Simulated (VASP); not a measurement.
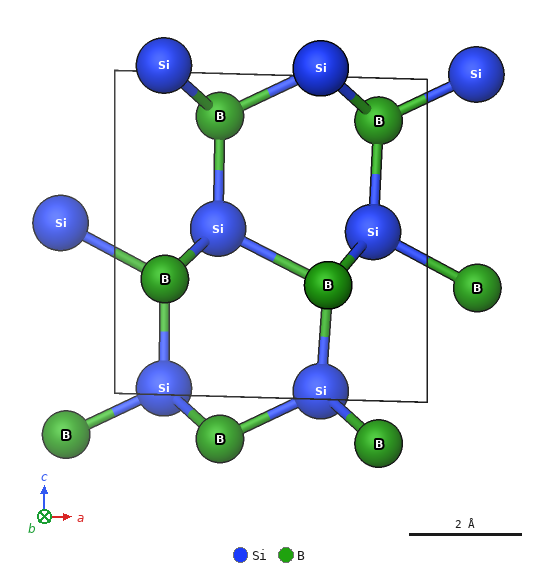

This is the input geometry for a relaxation of crystalline SiB (a generated structure, set up in P1). The picture is a ball-and-stick view of the cell of the calculation, seen along the b axis.

The run lets cell and atoms move.

Method: VASP, Kohn-Sham DFT of a periodic cell, PBE, VASP PAW PBE potentials, recommended.

The input:
```
ALGO = Fast ; EDIFF = 1E-5
EDIFFG = -0.03 ; ENCUT = 520
GGA = PE ; IBRION = 2
ISIF = 3 ; ISMEAR = 0
ISYM = 0 ; KPAR = 4
LASPH = True ; LCHARG = False
LREAL = Auto ; LWAVE = False
NELM = 80 ; NSW = 110
PREC = Normal ; SIGMA = 0.15
```

Run as
```bash
cat potpaw_PBE.64/Si/POTCAR potpaw_PBE.64/B/POTCAR > POTCAR
mpirun -np 4 vasp_std > vasp.out
```

The structure:
```
Si B
1.0
     6.44588    0.04737   -0.08670
    -1.59096    2.75148    0.00717
    -0.07963   -0.03078    5.78815
Si B
4 4
Direct
  0.33128 0.32646 0.51939
  0.82710 0.31109 0.52275
  0.15783 0.67570 0.01972
  0.65971 0.70353 0.02480
  0.33699 0.34515 0.86803
  0.84483 0.35812 0.86794
  0.16079 0.68595 0.35848
  0.68340 0.67165 0.35369
```

**Where does the relaxation end?**

After 51 geometry steps the energy has fallen by 176 meV per atom. The largest force component goes from 1.3 to 0.023 eV/Å. Pressure: 0.89 GPa at the start and 0.05 GPa at the end. The largest move relative to the cell is that of a B atom, 0.44 Å along [−1 1 0]. Largest moves by element: B 0.44 Å, Si 0.28 Å. The drawn cell changes as follows: a 6.447 → 5.123 Å (−20.5 %), b 3.178 → 3.445 Å (+8.4 %), c 5.789 → 5.800 Å (+0.2 %), α 89.7° → 90.0°, β 91.6° → 90.0°, γ 119.6° → 113.0°; the volume changes by −8.6 %. Near-neighbour distances that change, for instance: B–B 3.393 → 1.961 Å, B–B 3.193 → 1.963 Å, Si–Si 3.257 → 2.536 Å, Si–Si 3.220 → 2.536 Å. Among the angles between lasting bonds that change: B–Si–B 103.9° → 57.3°, B–Si–B 102.4° → 57.2°, Si–B–Si 103.8° → 72.2°. The space group (tolerance 0.01 Å) goes from P1 (No. 1) to P2_1 (No. 4).

After the run, drawn alike:

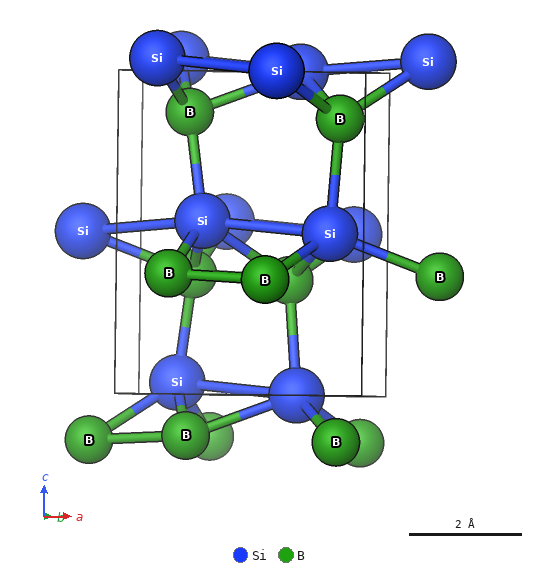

Run time: the PBE cell relaxation behind this (8 atoms in its input) took 18 min (wall time) on 4 MPI ranks of Intel Xeon Platinum 8375C (Ice Lake). The host was shared with other jobs, which can slow a run.

Follow-up:

The output of the VASP run above holds a warning:

```
You have a (more or less) 'small supercell' and for smaller cells
it is recommended to use the reciprocal-space projection scheme!
The real-space optimization is not efficient for small cells and it
is also less accurate ...
Therefore, set LREAL=.FALSE. in the INCAR file.
```

LREAL = Auto evaluates the projectors on a real-space grid. That approximation is meant to save time in large cells, and LREAL = .FALSE. avoids its error.

The run was repeated with this line in the INCAR, all else as before:

```
LREAL = .FALSE.
```

The warning no longer appears.

|  | first run | second run |
| --- | --- | --- |
| relaxed length of the first cell vector (Å) | 5.123 | 5.126 |
| relaxed length of the second cell vector (Å) | 3.445 | 3.447 |
| relaxed length of the third cell vector (Å) | 5.800 | 5.800 |

Here the values hardly move, which could only be known by checking. The table's cell vectors are those of the input file, which needn't be the axes named or drawn above.

Both runs used VASP 6.6.1, the later one in a build with local bug fixes. The second took 61 min on one core of an Intel Xeon Platinum 8375C, on a shared host.
